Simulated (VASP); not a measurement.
# Sb: geometry relaxation (part 3 of 4)

Sb (slab, 7 atoms in the cell); Kohn-Sham DFT of a periodic cell, PBE, VASP PAW PBE potentials, materialsproject, no spin polarisation (VASP 6.6.1); cutoff 600 eV, 7×7×1 k-mesh, fermi-dirac of 0.05 eV. The structure derives from an entry of the Crystallography Open Database. It belongs to a series of runs on one base structure; here: pseudo_set = materialsproject; the (0 0 1) slab of Sb, cut from the database cell, not relaxed.

Geometry of the input (Å; fractional positions):
```
3.3690  -0.0000  0.0000
-1.6845  2.9176  0.0000
0.0000  0.0000  30.9900
Sb 0.6667  0.3333  0.2420
Sb 0.3333  0.6667  0.3280
Sb 0.6667  0.3333  0.4140
Sb 0.3333  0.6667  0.5000
Sb 0.6667  0.3333  0.5860
Sb 0.3333  0.6667  0.6720
Sb 0.6667  0.3333  0.7580
```

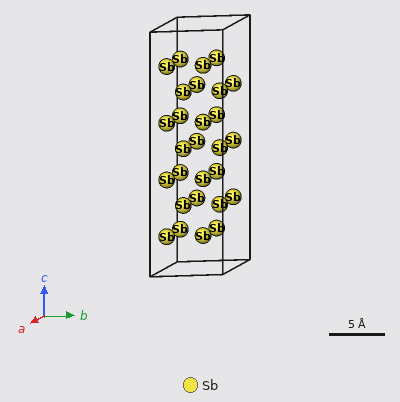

The input geometry (spheres-only view of the 2 × 2 repeat of the cell, with the vacuum cut short, seen slightly off an axis).

**Parts of OUTCAR, continued**
```
 -----------------------------------------------------------------------------
  energy-cutoff  :      600.00
  volume of cell :      304.62
      direct lattice vectors                 reciprocal lattice vectors
     3.369000179  0.000000000  0.000000000     0.296823968  0.171371398  0.000000000
    -1.684500090  2.917639741  0.000000000     0.000000000  0.342742795  0.000000000
     0.000000000  0.000000000 30.990000000     0.000000000  0.000000000  0.032268474

 POSITION                                       TOTAL-FORCE (eV/Angst)
 -----------------------------------------------------------------------------------
      1.68450      0.97255      7.50000        -0.000000     -0.000000      0.354464
      0.00000      1.94509     10.16500        -0.000000      0.000000     -0.551318
      1.68450      0.97255     12.83000         0.000000      0.000000      0.196954
      0.00000      1.94509     15.49500         0.000000      0.000000      0.000055
      1.68450      0.97255     18.16000        -0.000000     -0.000000     -0.197487
      0.00000      1.94509     20.82500         0.000000      0.000000      0.551982
      1.68450      0.97255     23.49000         0.000000      0.000000     -0.354650
 -----------------------------------------------------------------------------------
    total drift:                                0.000000     -0.000000     -0.000275

  FREE ENERGIE OF THE ION-ELECTRON SYSTEM (eV)
  ---------------------------------------------------
  free  energy   TOTEN  =       -26.5462660218 eV

  energy  without entropy=      -26.5183520590  energy(sigma->0) =      -26.53230904

--------------------------------------- Ionic step        2  -------------------------------------------

 number of electron      35.0000001 magnetization

------------------------ aborting loop because EDIFF is reached ----------------------------------------

  FORCE on cell =-STRESS in cart. coord.  units (eV):
  Direction    XX          YY          ZZ          XY          YZ          ZX
  --------------------------------------------------------------------------------------
  Ewald    4341.15093  4341.15093 -5149.29410    -0.00000    -0.00000     0.00000
  Hartree  4590.13408  4590.13408 -4579.24927     0.00000     0.00000    -0.00000
  E(xc)    -139.35044  -139.35044  -139.70222    -0.00000     0.00000    -0.00000
  Local   -9473.64897 -9473.64896  9188.36006     0.00000    -0.00000     0.00000
  n-local   583.37440   573.74427   577.92767    25.27755    -0.06446    -0.04214
  augment  -121.93017  -121.93017  -121.68566    -0.00000    -0.00000     0.00000
  Kinetic   256.31131   219.81053   232.46097    54.92521    -0.15084    -0.09403
  Fock        0.00000     0.00000     0.00000     0.00000     0.00000     0.00000
  -------------------------------------------------------------------------------------
  Total        3.3885974      3.3885974     -0.7696459      0.0000000      0.0000000      0.0000000
  in kB       17.8228141     17.8228141     -4.0480629      0.0000000      0.0000000      0.0000000
  external PRESSURE =      10.5325217 kB  Pullay stress =       0.0000000 kB

 VOLUME and BASIS-vectors are now :
 -----------------------------------------------------------------------------
  energy-cutoff  :      600.00
  volume of cell :      304.62
      direct lattice vectors                 reciprocal lattice vectors
     3.369000179  0.000000000  0.000000000     0.296823968  0.171371398  0.000000000
    -1.684500090  2.917639741  0.000000000     0.000000000  0.342742795  0.000000000
     0.000000000  0.000000000 30.990000000     0.000000000  0.000000000  0.032268474

 POSITION                                       TOTAL-FORCE (eV/Angst)
 -----------------------------------------------------------------------------------
      1.68450      0.97255      7.50000        -0.000000      0.000000      0.353756
      0.00000      1.94509     10.16500        -0.000000      0.000000     -0.551474
      1.68450      0.97255     12.83000         0.000000      0.000000      0.189024
      0.00000      1.94509     15.49500        -0.000000     -0.000000      0.012056
      1.68450      0.97255     18.15047        -0.000000      0.000000     -0.160627
      0.00000      1.94509     20.85163        -0.000000     -0.000000      0.459904
      1.68450      0.97255     23.47289         0.000000     -0.000000     -0.302640
 -----------------------------------------------------------------------------------
    total drift:                                0.000000     -0.000000      0.000244

  FREE ENERGIE OF THE ION-ELECTRON SYSTEM (eV)
  ---------------------------------------------------
  free  energy   TOTEN  =       -26.5671685393 eV

  energy  without entropy=      -26.5410035705  energy(sigma->0) =      -26.55408605

--------------------------------------- Ionic step        3  -------------------------------------------

 number of electron      35.0000001 magnetization

------------------------ aborting loop because EDIFF is reached ----------------------------------------

  FORCE on cell =-STRESS in cart. coord.  units (eV):
  Direction    XX          YY          ZZ          XY          YZ          ZX
  --------------------------------------------------------------------------------------
  Ewald    4346.52780  4346.52780 -5155.25056    -0.00000    -0.00000     0.00000
  Hartree  4594.98522  4594.98522 -4584.09867     0.00000     0.00000    -0.00000
  E(xc)    -139.47659  -139.47659  -139.88951    -0.00000     0.00000    -0.00000
  Local   -9484.11564 -9484.11564  9198.75420     0.00000     0.00000    -0.00000
  n-local   583.85756   573.87107   578.77477    24.97850    -0.18796    -0.16880
  augment  -121.86147  -121.86147  -121.70936    -0.00000     0.00000    -0.00000
  Kinetic   256.52910   220.11685   232.92439    54.78741    -0.42039    -0.41467
  Fock        0.00000     0.00000     0.00000     0.00000     0.00000     0.00000
  -------------------------------------------------------------------------------------
  Total        3.6595266      3.6595266     -0.0818145      0.0000000      0.0000000      0.0000000
  in kB       19.2478050     19.2478050     -0.4303152      0.0000000      0.0000000      0.0000000
  external PRESSURE =      12.6884316 kB  Pullay stress =       0.0000000 kB

 VOLUME and BASIS-vectors are now :
 -----------------------------------------------------------------------------
  energy-cutoff  :      600.00
  volume of cell :      304.62
      direct lattice vectors                 reciprocal lattice vectors
     3.369000179  0.000000000  0.000000000     0.296823968  0.171371398  0.000000000
    -1.684500090  2.917639741  0.000000000     0.000000000  0.342742795  0.000000000
     0.000000000  0.000000000 30.990000000     0.000000000  0.000000000  0.032268474

 POSITION                                       TOTAL-FORCE (eV/Angst)
 -----------------------------------------------------------------------------------
      1.68450      0.97255      7.50000         0.000000     -0.000000      0.346057
      0.00000      1.94509     10.16500        -0.000000     -0.000000     -0.544013
      1.68450      0.97255     12.83000        -0.000000      0.000000      0.163648
      0.00000      1.94509     15.49501         0.000000     -0.000000      0.031673
      1.68450      0.97255     18.12189        -0.000000     -0.000000     -0.068347
      0.00000      1.94509     20.93152        -0.000000      0.000000      0.065970
      1.68450      0.97255     23.42156        -0.000000     -0.000000      0.005011
 -----------------------------------------------------------------------------------
    total drift:                                0.000000     -0.000000     -0.000022

  FREE ENERGIE OF THE ION-ELECTRON SYSTEM (eV)
  ---------------------------------------------------
  free  energy   TOTEN  =       -26.6017918714 eV

  energy  without entropy=      -26.5796572256  energy(sigma->0) =      -26.59072455

[... ionic steps 4 to 13 ...]

--------------------------------------- Ionic step       14  -------------------------------------------

 number of electron      35.0000001 magnetization

------------------------ aborting loop because EDIFF is reached ----------------------------------------

  FORCE on cell =-STRESS in cart. coord.  units (eV):
  Direction    XX          YY          ZZ          XY          YZ          ZX
  --------------------------------------------------------------------------------------
  Ewald    4284.23910  4284.23910 -5092.71730    -0.00000    -0.00000     0.00000
  Hartree  4532.99238  4532.99238 -4522.07778     0.00000     0.00000     0.00000
  E(xc)    -139.41378  -139.41378  -139.85241    -0.00000     0.00000    -0.00000
  Local   -9359.59671 -9359.59670  9073.97086     0.00000     0.00000    -0.00000
  n-local   583.75094   573.55579   578.73088    25.02094    -0.26352    -0.30382
  augment  -121.83174  -121.83174  -121.76344    -0.00000     0.00000    -0.00000
  Kinetic   256.41906   219.68997   232.98167    54.94993    -0.55285    -0.62892
  Fock        0.00000     0.00000     0.00000     0.00000     0.00000     0.00000
  -------------------------------------------------------------------------------------
  Total        3.5100533      3.5100533     -0.3146081      0.0000000     -0.0000000      0.0000000
  in kB       18.4616291     18.4616291     -1.6547266      0.0000000     -0.0000000      0.0000000
  external PRESSURE =      11.7561772 kB  Pullay stress =       0.0000000 kB

 VOLUME and BASIS-vectors are now :
 -----------------------------------------------------------------------------
  energy-cutoff  :      600.00
  volume of cell :      304.62
      direct lattice vectors                 reciprocal lattice vectors
     3.369000179  0.000000000  0.000000000     0.296823968  0.171371398  0.000000000
    -1.684500090  2.917639741  0.000000000     0.000000000  0.342742795  0.000000000
     0.000000000  0.000000000 30.990000000     0.000000000  0.000000000  0.032268474

 POSITION                                       TOTAL-FORCE (eV/Angst)
 -----------------------------------------------------------------------------------
      1.68450      0.97255      7.50000        -0.000000      0.000000      0.342556
      0.00000      1.94509     10.16500         0.000000      0.000000     -0.527840
      1.68450      0.97255     12.83000         0.000000      0.000000      0.167716
      0.00000      1.94509     15.51460         0.000000     -0.000000      0.002309
      1.68450      0.97255     18.11717        -0.000000      0.000000      0.010124
      0.00000      1.94509     21.00434         0.000000      0.000000      0.003253
      1.68450      0.97255     23.48890        -0.000000      0.000000      0.001882
 -----------------------------------------------------------------------------------
    total drift:                                0.000000     -0.000000     -0.000087

  FREE ENERGIE OF THE ION-ELECTRON SYSTEM (eV)
  ---------------------------------------------------
  free  energy   TOTEN  =       -26.6049551762 eV

  energy  without entropy=      -26.5805723416  energy(sigma->0) =      -26.59276376

--------------------------------------- Ionic step       15  -------------------------------------------

 number of electron      35.0000000 magnetization

------------------------ aborting loop because EDIFF is reached ----------------------------------------

 vacuum level on the upper side and lower side of the slab       (xc-potential included)        -0.278        -0.130

  FORCE on cell =-STRESS in cart. coord.  units (eV):
  Direction    XX          YY          ZZ          XY          YZ          ZX
  --------------------------------------------------------------------------------------
  Ewald    4251.21263  4251.21263 -5059.55888    -0.00000    -0.00000     0.00000
  Hartree  4500.19961  4500.19961 -4489.27450     0.00000     0.00000     0.00000
  E(xc)    -139.38243  -139.38243  -139.82438    -0.00000    -0.00000     0.00000
  Local   -9293.68033 -9293.68032  9007.96520     0.00000     0.00000     0.00000
  n-local   583.68824   573.43663   578.64260    25.05286    -0.28978    -0.34900
  augment  -121.82725  -121.82725  -121.77834    -0.00000    -0.00000     0.00000
  Kinetic   256.37691   219.52103   232.93958    55.02551    -0.60355    -0.70101
  Fock        0.00000     0.00000     0.00000     0.00000     0.00000     0.00000
  -------------------------------------------------------------------------------------
  Total        3.4465510      3.4465510     -0.4758117      0.0000000      0.0000000      0.0000000
  in kB       18.1276292     18.1276292     -2.5026001      0.0000000      0.0000000      0.0000000
  external PRESSURE =      11.2508861 kB  Pullay stress =       0.0000000 kB

 VOLUME and BASIS-vectors are now :
 -----------------------------------------------------------------------------
  energy-cutoff  :      600.00
  volume of cell :      304.62
      direct lattice vectors                 reciprocal lattice vectors
     3.369000179  0.000000000  0.000000000     0.296823968  0.171371398  0.000000000
    -1.684500090  2.917639741  0.000000000     0.000000000  0.342742795  0.000000000
     0.000000000  0.000000000 30.990000000     0.000000000  0.000000000  0.032268474

 POSITION                                       TOTAL-FORCE (eV/Angst)
 -----------------------------------------------------------------------------------
      1.68450      0.97255      7.50000         0.000000      0.000000      0.339254
      0.00000      1.94509     10.16500        -0.000000      0.000000     -0.507861
      1.68450      0.97255     12.83000         0.000000     -0.000000      0.201121
      0.00000      1.94509     15.54253        -0.000000     -0.000000     -0.033523
      1.68450      0.97255     18.14328        -0.000000     -0.000000     -0.001613
      0.00000      1.94509     21.03881         0.000000     -0.000000     -0.018169
      1.68450      0.97255     23.51786        -0.000000     -0.000000      0.020791
 -----------------------------------------------------------------------------------
    total drift:                               -0.000000     -0.000000     -0.000387

  FREE ENERGIE OF THE ION-ELECTRON SYSTEM (eV)
  ---------------------------------------------------
  free  energy   TOTEN  =       -26.6047121035 eV

  energy  without entropy=      -26.5800496723  energy(sigma->0) =      -26.59238089

 dipolmoment           0.000000      0.000000      0.002061 electrons x Angstroem

--------------------------------------- Ionic step       16  -------------------------------------------

 number of electron      35.0000000 magnetization

 dipolmoment           0.000000      0.000000     -0.006516 electrons x Angstroem

 Free energy of the ion-electron system (eV)
  ---------------------------------------------------
  Ewald energy   TEWEN  =      3464.86348331
  -Hartree energ DENC   =     -4532.98943710
  -exchange      EXHF   =         0.00000000
  -V(xc)+E(xc)   XCENC  =      -320.99237664
  PAW double counting   =      1838.06274410    -1460.63451385
  entropy T*S    EENTRO =        -0.02445110
  eigenvalues    EBANDS =       -54.96547111
  Solvation  Ediel_sol  =         0.00000000
  ext. energy  EPLUGINS =         0.00000000
  ---------------------------------------------------
  free energy    TOTEN  =       -26.60504086 eV

  energy without entropy =      -26.58058976  energy(sigma->0) =      -26.59281531

 E-fermi :   3.7807     XC(G=0):  -6.7336     alpha+bet : -8.2264

 val. band max:        3.7229776061   @ k =   0.1429   0.1429   0.0000
 cond. band min:       3.8114342830   @ k =   0.4286   0.0000   0.0000
 fundamental gap:      0.0884566769
 Fermi energy:         3.7807239540
```

(Continued in part 4 of 4.)

The PBE relaxation behind this (7 atoms in its input) took 19 min of wall time on one MPI rank of Intel Xeon Platinum 8488C (Sapphire Rapids). Command: `mpirun -np 1 vasp_std > vasp.out`. The host was shared, so the time is rough.

Follow-up:

There is a warning in the output of the VASP run above:

```
Your highest band is occupied at some k-points! Unless you are
performing a calculation for an insulator or semiconductor, without
unoccupied bands, you have included TOO FEW BANDS!! Please increase
the parameter NBANDS in file INCAR to ensure that the highest band
is unoccupied at all k-points. It is always recommended to include
a few unoccupied bands to accelerate the convergence of
molecular-dynamics runs (even for insulators or semiconductors),
since the presence of unoccupied bands improves wavefunction
prediction and helps to suppress 'band-crossings'.
```

With 21 bands the highest one wasn't always empty. A run without an empty band can't tell whether further states should be occupied, and if they should, its results are off.

So the calculation was run again with this line in the INCAR, all else as before:

```
NBANDS = 30
```

The warning no longer appears.

|  | first run | second run |
| --- | --- | --- |
| energy per atom, σ → 0 (eV) | -3.7990 | -3.8157 |
| pressure (GPa) | 1.16 | 0.66 |

With the change the energy per atom falls by 0.0167 eV and the pressure falls by 0.50 GPa. As far as this setting goes, the second run's values are the better ones. The other settings and the input cell are as before, and weren't tested.

Both runs used VASP 6.6.1, the later one in a build with local bug fixes that don't change this comparison. The second took 15 min on one core of an Intel Xeon 6975P-C, on a shared host.
